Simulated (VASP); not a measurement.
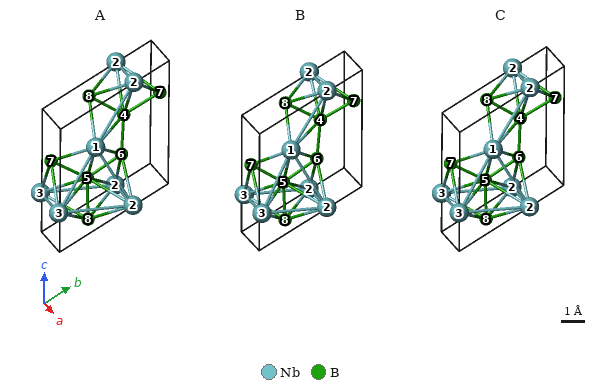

3 geometries from one relaxation of crystalline Nb3B5 (a generated structure, set up in P1), in shuffled order. A ball-and-stick model of the cell of the calculation, reduced to other axes, seen slightly off an axis. Lengths and directions refer to the drawn axes.

The run lets cell and atoms move.

Theory: Kohn-Sham DFT of a periodic cell, PBE, VASP PAW PBE potentials, recommended (VASP 6.6.1). (plane-wave cutoff 520 eV; k-point mesh 5 × 5 × 7; occupations gaussian; smearing width 0.15 eV; no spin polarisation)

Question: Put them in the order of the run, from the start to the converged end.

Answer: B, A, C. They are steps 0, 1, 10, at +0.849 eV per cell of the calculation, +0.796 eV per cell of the calculation relative to the last. Over 10 geometry steps the energy falls by 0.849 eV per cell of the calculation. Largest force component: 3.9 eV/Å at the start, 0.02 eV/Å at the end. Pressure: 18.14 GPa at the start and −0.09 GPa at the end. The largest move relative to the cell is that of Nb3, 0.14 Å along [0 −3 2]. By element the largest moves are Nb 0.14 Å, B 0.10 Å. Cell: a 3.165 → 3.211 Å (+1.5 %), b 5.294 → 5.409 Å (+2.2 %), c 5.309 → 5.409 Å (+1.9 %), α 60.4° → 60.0°, β 89.3° → 90.0°, γ 89.2° → 90.0°. Volume +5.2 %. Some distances before and after: Nb2–Nb3 2.918 → 3.168 Å, Nb3–B5 2.204 → 2.433 Å, Nb1–Nb3 2.862 → 3.035 Å, Nb1–B7 2.265 → 2.419 Å. The space group (tolerance 0.01 Å) goes from P1 (No. 1) to P-62m (No. 189).

Time and hardware: the PBE cell relaxation behind this (8 atoms in its input) took 11 min of wall time on 4 MPI ranks of AMD EPYC 7R43 (Zen 3). Command: `mpirun -np 4 vasp_std > vasp.out`. The host was shared with other jobs, which can slow a run.

Follow-up:

There is a warning in the output of the VASP run above:

```
You have a (more or less) 'small supercell' and for smaller cells
it is recommended to use the reciprocal-space projection scheme!
The real-space optimization is not efficient for small cells and it
is also less accurate ...
Therefore, set LREAL=.FALSE. in the INCAR file.
```

LREAL = Auto evaluates the projectors on a real-space grid. That approximation is meant to save time in large cells, and LREAL = .FALSE. avoids its error.

So the calculation was run again with this line in the INCAR, all else as before:

```
LREAL = .FALSE.
```

The warning no longer appears.

|  | first run | second run |
| --- | --- | --- |
| relaxed length of the first cell vector (Å) | 5.409 | 5.410 |
| relaxed length of the third cell vector (Å) | 3.211 | 3.211 |

Here the values hardly move, which could only be known by checking. The table's cell vectors are those of the input file, which needn't be the axes named or drawn above.

Both runs used VASP 6.6.1, the later one in a build with local bug fixes. The second took 20 min on one core of an Intel Xeon Platinum 8375C, on a shared host.
